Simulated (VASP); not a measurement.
## Geometry relaxation of C (part 2 of 3)

The same run, continued: C (4 atoms in the cell); Kohn-Sham DFT of a periodic cell, PBE with D3(BJ), VASP PAW PBE potentials, recommended, no spin polarisation (VASP 6.6.1); cutoff 250 eV, 15×15×4 k-mesh, Gaussian smearing of 0.02 eV. The structure derives from a Materials Project entry.

Geometry of the input (Å; fractional positions):
```
2.4673  0.0000  0.0000
-1.2336  2.1367  0.0000
0.0000  0.0000  7.8031
C  0.0000  0.0000  0.2500
C  0.0000  0.0000  0.7500
C  0.3333  0.6667  0.2500
C  0.6667  0.3333  0.7500
```

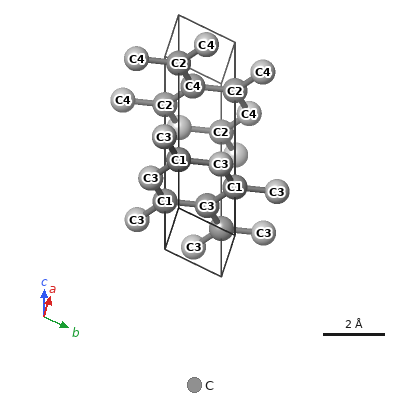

Figure 1. The structure as given in the input (ball-and-stick view of the cell of the calculation, seen at an oblique angle; neighbours outside the cell are drawn fainter; atoms are numbered from 1 in the order of the input).

**Parts of OUTCAR, continued**
```
Automatic generation of k-mesh.
 Grid dimensions read from file:
 generate k-points for:   15   15    4

 Generating k-lattice:

  Cartesian coordinates                     Fractional coordinates (reciprocal lattice)
     0.027020185  0.015600111  0.000000000     0.066666667  0.000000000  0.000000000
     0.000000000  0.031200222  0.000000000     0.000000000  0.066666667  0.000000000
     0.000000000  0.000000000  0.032038660     0.000000000  0.000000000  0.250000000

  Length of vectors
     0.031200222  0.031200222  0.032038660

  Shift w.r.t. Gamma in fractional coordinates (k-lattice)
     0.000000000  0.000000000  0.000000000

 Subroutine IBZKPT returns following result:
 ===========================================

 Found     81 irreducible k-points:

 Following reciprocal coordinates:
            Coordinates               Weight
  0.000000  0.000000  0.000000      1.000000
  0.066667  0.000000  0.000000      6.000000
  0.133333  0.000000  0.000000      6.000000
  0.200000  0.000000  0.000000      6.000000
  0.266667  0.000000  0.000000      6.000000
  0.333333  0.000000  0.000000      6.000000
  0.400000  0.000000  0.000000      6.000000
  0.466667  0.000000  0.000000      6.000000
  0.066667  0.066667  0.000000      6.000000
  0.133333  0.066667  0.000000     12.000000
  0.200000  0.066667  0.000000     12.000000
  0.266667  0.066667  0.000000     12.000000
  0.333333  0.066667  0.000000     12.000000
  0.400000  0.066667  0.000000     12.000000
  0.466667  0.066667  0.000000      6.000000
  0.133333  0.133333  0.000000      6.000000
  0.200000  0.133333  0.000000     12.000000
  0.266667  0.133333  0.000000     12.000000
  0.333333  0.133333  0.000000     12.000000
  0.400000  0.133333  0.000000     12.000000
  0.200000  0.200000  0.000000      6.000000
  0.266667  0.200000  0.000000     12.000000
  0.333333  0.200000  0.000000     12.000000
  0.400000  0.200000  0.000000      6.000000
 [... further k-points ...]
   k-points           NKPTS =     81   k-points in BZ     NKDIM =     81   number of bands    NBANDS=     12
   number of dos      NEDOS =    301   number of ions     NIONS =      4
   total plane-waves  NPLWV =   7840
   dimension x,y,z NGX =    14 NGY =   14 NGZ =   40
   dimension x,y,z NGXF=    28 NGYF=   28 NGZF=   80
   ions per type =               4
   NGX,Y,Z   is equivalent  to a cutoff of   9.43,  9.43,  8.52 a.u.
   NGXF,Y,Z  is equivalent  to a cutoff of  18.87, 18.87, 17.04 a.u.
 SYSTEM =  unknown system
   PREC   = accura    normal or accurate (medium, high low for compatibility)
   ISTART =      0    job   : 0-new  1-cont  2-samecut
   ICHARG =      2    charge: 1-file 2-atom 10-const
   ISPIN  =      1    spin polarized calculation?
   LNONCOLLINEAR =      F non collinear calculations
   LSORBIT =      F    spin-orbit coupling
   LASPH  =      T    aspherical Exc in radial PAW
   ENCUT  =  250.0 eV  18.37 Ry    4.29 a.u.   3.18  3.18 10.06*2*pi/ulx,y,z
   NELM   =     80;   NELMIN=  2; NELMDL= -5     # of ELM steps
   EDIFF  = 0.1E-06   stopping-criterion for ELM
   LREAL  =      F    real-space projection
   EDIFFG = -.2E-02   stopping-criterion for IOM
   NSW    =     80    number of steps for IOM
   IBRION =      2    ionic relax: 0-MD 1-quasi-New 2-CG
   NFREE  =      1    steps in history (QN), initial steepest desc. (CG)
   ISIF   =      3    stress and relaxation
   ISYM   =      2    0-nonsym 1-usesym 2-fastsym
   POTIM  = 0.5000    time-step for ionic-motion
   TEBEG  =    0.0;   TEEND  =   0.0 temperature during run
   PSTRESS=    0.0 pullay stress
   NELECT =      16.0000    total number of electrons
   NUPDOWN=      -1.0000    fix difference up-down
   EMIN   =  10.00;   EMAX   =-10.00  energy-range for DOS
   EFERMI =   0.00;   METHOD = LEGACY
   ISMEAR =     0;   SIGMA  =   0.02  broadening in eV -4-tet -1-fermi 0-gaus
   EFERMI_NEDOS =   21; number of points for ismear=-14 and -15
   IALGO  =     38    algorithm
   IMIX   =      4    mixing-type and parameters
     AMIX     =   0.40;   BMIX     =  1.00
     AMIX_MAG =   1.60;   BMIX_MAG =  1.00
  volume/ion in A,a.u.               =      10.28        69.40
  Fermi-wavevector in a.u.,A,eV,Ry     =   1.195003  2.258229 19.429568  1.428033
  Thomas-Fermi vector in A             =   2.330979
   LORBIT       =      0    0 simple, 1 ext, 2 COOP (PROOUT), +10 PAW based schemes
   GGA     = PE    functional components
   LHFCALC =     F    Hartree Fock is set to
   AEXX    =    0.0000 exact exchange contribution
   IVDW    =    12    specifies the selected vdW correction
   LEPSILON=     F    determine dielectric tensor
   LRPA    =     F    only Hartree local field effects (RPA)
 conjugate gradient relaxation of ions
 non-spin polarized calculation
 Gauss-broadening in eV      SIGMA  =   0.02
  energy-cutoff  :      250.00
  volume of cell :       41.14
 maximum number of plane-waves:       386
 NGX is ok and might be reduce to    14
   NGX =  7   NGY =  7   NGZ = 21

--------------------------------------- Ionic step        1  -------------------------------------------

 number of electron      16.0000006 magnetization

 Free energy of the ion-electron system (eV)
  ---------------------------------------------------
  ext. energy  EPLUGINS =         0.00000000
  ---------------------------------------------------
  free energy    TOTEN  =       -36.87082082 eV

  energy without entropy =      -36.87060512  energy(sigma->0) =      -36.87071297

 E-fermi :   3.5504     XC(G=0):  -9.3300

 val. band max:        3.5444694688   @ k =   0.3333   0.3333   0.2500
 cond. band min:       3.5569683380   @ k =   0.3333   0.3333   0.5000
 fundamental gap:      0.0124988693
 Fermi energy:         3.5503907568

 k-point     1 :       0.0000    0.0000    0.0000
  band No.  band energies     occupation
      1     -16.2852      2.00000
      2     -16.2056      2.00000
      3      -4.5756      2.00000
      4      -3.6601      2.00000
      5       0.5477      2.00000
      6       0.5477      2.00000
      7       0.6656      2.00000
      8       0.6656      2.00000
      9       6.8064      0.00000
     10      11.1123      0.00000
     11      12.0171      0.00000
     12      12.0191      0.00000

 k-point     2 :       0.0667    0.0000    0.0000
  band No.  band energies     occupation
      1     -16.1803      2.00000
      2     -16.1005      2.00000
      3      -4.4500      2.00000
      4      -3.5449      2.00000
      5       0.0733      2.00000
      6       0.1316      2.00000
      7       0.3017      2.00000
      8       0.3583      2.00000
      9       6.9417      0.00000
     10      11.2303      0.00000
     11      12.0835      0.00000
     12      12.1408      0.00000

 k-point     3 :       0.1333    0.0000    0.0000
  band No.  band energies     occupation
      1     -15.8653      2.00000
      2     -15.7858      2.00000
      3      -4.0692      2.00000
      4      -3.2218      2.00000
      5      -1.0850      2.00000
      6      -0.9879      2.00000
      7      -0.3204      2.00000
      8      -0.2288      2.00000
      9       7.3490      0.00000
     10      11.5832      0.00000
     11      12.0532      0.00000
     12      12.1116      0.00000

 k-point     4 :       0.2000    0.0000    0.0000
  band No.  band energies     occupation
      1     -15.3396      2.00000
      2     -15.2631      2.00000
      3      -3.4406      2.00000
      4      -2.6913      2.00000
      5      -2.6306      2.00000
      6      -2.6193      2.00000
      7      -1.0365      2.00000
      8      -1.0184      2.00000
      9       8.0281      0.00000
     10      11.7444      0.00000
     11      11.8355      0.00000
     12      11.9984      0.00000

 k-point     5 :       0.2667    0.0000    0.0000
  band No.  band energies     occupation
      1     -14.6103      2.00000
      2     -14.5402      2.00000
      3      -4.4532      2.00000
      4      -4.4230      2.00000
      5      -2.5712      2.00000
      6      -1.7866      2.00000
      7      -1.7195      2.00000
      8      -1.6930      2.00000
      9       8.9747      0.00000
     10      10.3301      0.00000
     11      10.6656      0.00000
     12      11.3635      0.00000

 [... the levels of 18 k-points are left out ...]

 k-point    24 :       0.4000    0.2000    0.0000
  band No.  band energies     occupation
      1     -10.4142      2.00000
      2     -10.3956      2.00000
      3      -9.3677      2.00000
      4      -9.3468      2.00000
      5      -5.4433      2.00000
      6      -5.3642      2.00000
      7       1.8583      2.00000
      8       2.1532      2.00000
      9       4.8097      0.00000
     10       4.9588      0.00000
     11      14.2103      0.00000
     12      14.5396      0.00000

 [... further k-points ...]

------------------------ aborting loop because EDIFF is reached ----------------------------------------

 Edisp (eV)   -0.52304

 E8    (eV) :    -0.1459

  FORCE on cell =-STRESS in cart. coord.  units (eV):
  Direction    XX          YY          ZZ          XY          YZ          ZX
  --------------------------------------------------------------------------------------
  -------------------------------------------------------------------------------------
  Total      -7.89400    -7.89400    -9.41403    -0.00000     0.00000    -0.00000
  in kB    -307.44734  -307.44734  -366.64766    -0.00000     0.00000    -0.00000
  external pressure =     -327.18 kB  Pullay stress =        0.00 kB

 VOLUME and BASIS-vectors are now :
 -----------------------------------------------------------------------------
  energy-cutoff  :      250.00
  volume of cell :       41.14
      direct lattice vectors                 reciprocal lattice vectors
     2.467291260  0.000000000  0.000000000     0.405302777  0.234001668  0.000000000
    -1.233645630  2.136736910  0.000000000     0.000000000  0.468003335  0.000000000
     0.000000000  0.000000000  7.803073000     0.000000000  0.000000000  0.128154639

 POSITION                                       TOTAL-FORCE (eV/Angst)
 -----------------------------------------------------------------------------------
      0.00000      0.00000      1.95077        -0.000000      0.000000      0.000000
      0.00000      0.00000      5.85230        -0.000000     -0.000000      0.000000
     -0.00000      1.42449      1.95077        -0.000000     -0.000000     -0.000000
      1.23365      0.71225      5.85230         0.000000      0.000000      0.000000
 -----------------------------------------------------------------------------------
    total drift:                               -0.000000      0.000000      0.000000

  FREE ENERGIE OF THE ION-ELECTRON SYSTEM (eV)
  ---------------------------------------------------
  free  energy   TOTEN  =       -37.3938633565 eV

  energy  without entropy=      -37.3936476570  energy(sigma->0) =      -37.39375551

--------------------------------------- Ionic step        2  -------------------------------------------

 number of electron      16.0000004 magnetization

------------------------ aborting loop because EDIFF is reached ----------------------------------------

 Edisp (eV)   -0.56107

 E8    (eV) :    -0.1584

  FORCE on cell =-STRESS in cart. coord.  units (eV):
  Direction    XX          YY          ZZ          XY          YZ          ZX
  --------------------------------------------------------------------------------------
  -------------------------------------------------------------------------------------
  Total      29.72888    29.72888    -3.86880     0.00000     0.00000     0.00000
  in kB    1595.48952  1595.48952  -207.63085     0.00000     0.00000     0.00000
  external pressure =      994.45 kB  Pullay stress =        0.00 kB

 VOLUME and BASIS-vectors are now :
 -----------------------------------------------------------------------------
  energy-cutoff  :      250.00
  volume of cell :       29.85
      direct lattice vectors                 reciprocal lattice vectors
     2.232388067 -0.000000000 -0.000000000     0.447950791  0.258624510 -0.000000000
    -1.116194034  1.933304777 -0.000000000     0.000000000  0.517249019 -0.000000000
     0.000000000  0.000000000  6.917116606     0.000000000  0.000000000  0.144568909

 POSITION                                       TOTAL-FORCE (eV/Angst)
 -----------------------------------------------------------------------------------
      2.23239     -0.00000      1.72928        -0.000000     -0.000000     -0.000000
      1.11619      1.93330      5.18784        -0.000000      0.000000      0.000000
     -0.00000      1.28887      1.72928        -0.000000     -0.000000      0.000000
      1.11619      0.64443      5.18784         0.000000      0.000000      0.000000
 -----------------------------------------------------------------------------------
    total drift:                               -0.000000      0.000000      0.000000

  FREE ENERGIE OF THE ION-ELECTRON SYSTEM (eV)
  ---------------------------------------------------
  free  energy   TOTEN  =       -36.1252430382 eV

  energy  without entropy=      -36.1250237323  energy(sigma->0) =      -36.12513339

--------------------------------------- Ionic step        3  -------------------------------------------

 number of electron      16.0000004 magnetization

 E-fermi :   4.3896     XC(G=0):  -9.7584

 val. band max:        4.3849397417   @ k =   0.3333   0.3333   0.2500
 cond. band min:       4.3946485407   @ k =   0.3333   0.3333   0.5000
 fundamental gap:      0.0097087990
 Fermi energy:         4.3895777011

 k-point     1 :       0.0000    0.0000    0.0000
  band No.  band energies     occupation
      1     -16.1735      2.00000
      2     -16.0644      2.00000
      3      -4.4729      2.00000
      4      -3.4010      2.00000
      5       1.4502      2.00000
      6       1.4502      2.00000
      7       1.5505      2.00000
      8       1.5505      2.00000
      9       7.4939      0.00000
     10      12.2639      0.00000
     11      13.5093      0.00000
     12      13.5093      0.00000

 k-point     2 :       0.0667    0.0000    0.0000
  band No.  band energies     occupation
      1     -16.0623      2.00000
      2     -15.9535      2.00000
      3      -4.3363      2.00000
      4      -3.2737      2.00000
      5       0.9704      2.00000
      6       1.0188      2.00000
      7       1.1834      2.00000
      8       1.2329      2.00000
      9       7.6364      0.00000
     10      12.3904      0.00000
     11      13.5863      0.00000
     12      13.6452      0.00000

 k-point     3 :       0.1333    0.0000    0.0000
  band No.  band energies     occupation
      1     -15.7286      2.00000
      2     -15.6212      2.00000
      3      -3.9243      2.00000
      4      -2.9097      2.00000
      5      -0.2332      2.00000
      6      -0.1477      2.00000
      7       0.5143      2.00000
      8       0.5879      2.00000
      9       8.0661      0.00000
     10      12.7672      0.00000
     11      13.6245      0.00000
     12      13.7083      0.00000

 k-point     4 :       0.2000    0.0000    0.0000
  band No.  band energies     occupation
      1     -15.1724      2.00000
      2     -15.0693      2.00000
      3      -3.2441      2.00000
      4      -2.2574      2.00000
      5      -1.9062      2.00000
      6      -1.8473      2.00000
      7      -0.2698      2.00000
      8      -0.2567      2.00000
      9       8.7837      0.00000
     10      13.2851      0.00000
     11      13.4239      0.00000
     12      13.5543      0.00000

 k-point     5 :       0.2667    0.0000    0.0000
  band No.  band energies     occupation
      1     -14.3998      2.00000
      2     -14.3043      2.00000
      3      -3.7560      2.00000
      4      -3.7189      2.00000
      5      -2.3040      2.00000
      6      -1.3582      2.00000
      7      -1.0194      2.00000
      8      -0.9958      2.00000
      9       9.7851      0.00000
     10      11.7234      0.00000
     11      12.1128      0.00000
     12      13.2625      0.00000

 [... the levels of 18 k-points are left out ...]

 k-point    24 :       0.4000    0.2000    0.0000
  band No.  band energies     occupation
      1      -9.8127      2.00000
      2      -9.7833      2.00000
      3      -9.0112      2.00000
      4      -8.9846      2.00000
      5      -4.9847      2.00000
      6      -4.9086      2.00000
      7       2.5463      2.00000
      8       2.8956      2.00000
      9       5.7165      0.00000
     10       5.8951      0.00000
     11      16.2091      0.00000
     12      16.2795      0.00000

 [... further k-points ...]

------------------------ aborting loop because EDIFF is reached ----------------------------------------

 Edisp (eV)   -0.53537

 E8    (eV) :    -0.1497

  FORCE on cell =-STRESS in cart. coord.  units (eV):
  Direction    XX          YY          ZZ          XY          YZ          ZX
  --------------------------------------------------------------------------------------
  -------------------------------------------------------------------------------------
  Total       3.67724     3.67724    -7.40333    -0.00000     0.00000     0.00000
  in kB     159.08700   159.08700  -320.28786    -0.00000     0.00000     0.00000
  external pressure =       -0.70 kB  Pullay stress =        0.00 kB

 VOLUME and BASIS-vectors are now :
```

(Continued in part 3 of 3.)

Cost: the PBE+D3(BJ) cell relaxation behind this (4 atoms in its input) needed 86 s of wall time on one MPI rank of Intel Xeon Platinum 8488C (Sapphire Rapids). Command: `mpirun -np 1 vasp_std > vasp.out`. The host was shared with other jobs.

Refining the calculation:

A setting needs another look in the VASP run above. ENCUT = 250 eV lies below the default cutoff (ENMAX) of the C potential. An incomplete basis shows most in the stress, where it acts as a false pressure (Pulay stress), and so also in a relaxed cell. The usual choice for stresses is about 1.3 times the largest ENMAX.

The run was repeated with this line in the INCAR, all else as before:

```
ENCUT = 520
```

|  | first run | second run |
| --- | --- | --- |
| relaxed volume per atom (Å³) | 7.46 | 8.80 |
| relaxed length of the first cell vector (Å) | 2.423 | 2.466 |
| relaxed length of the third cell vector (Å) | 5.871 | 6.680 |

With the change the relaxed volume per atom grows by 1.34 Å³ (18 %). As far as this setting goes, the second run's values are the better ones. But the second run ends far from its input cell, whose plane waves it kept, so it should be relaxed again from there. The other settings and the input cell are as before, and weren't tested. The table's cell vectors are those of the input file, which needn't be the axes named or drawn above.

Both runs used VASP 6.6.1, the later one in a build with local bug fixes that don't change this comparison. The second took 219 s on one core of an Intel Xeon 6975P-C, on a shared host.
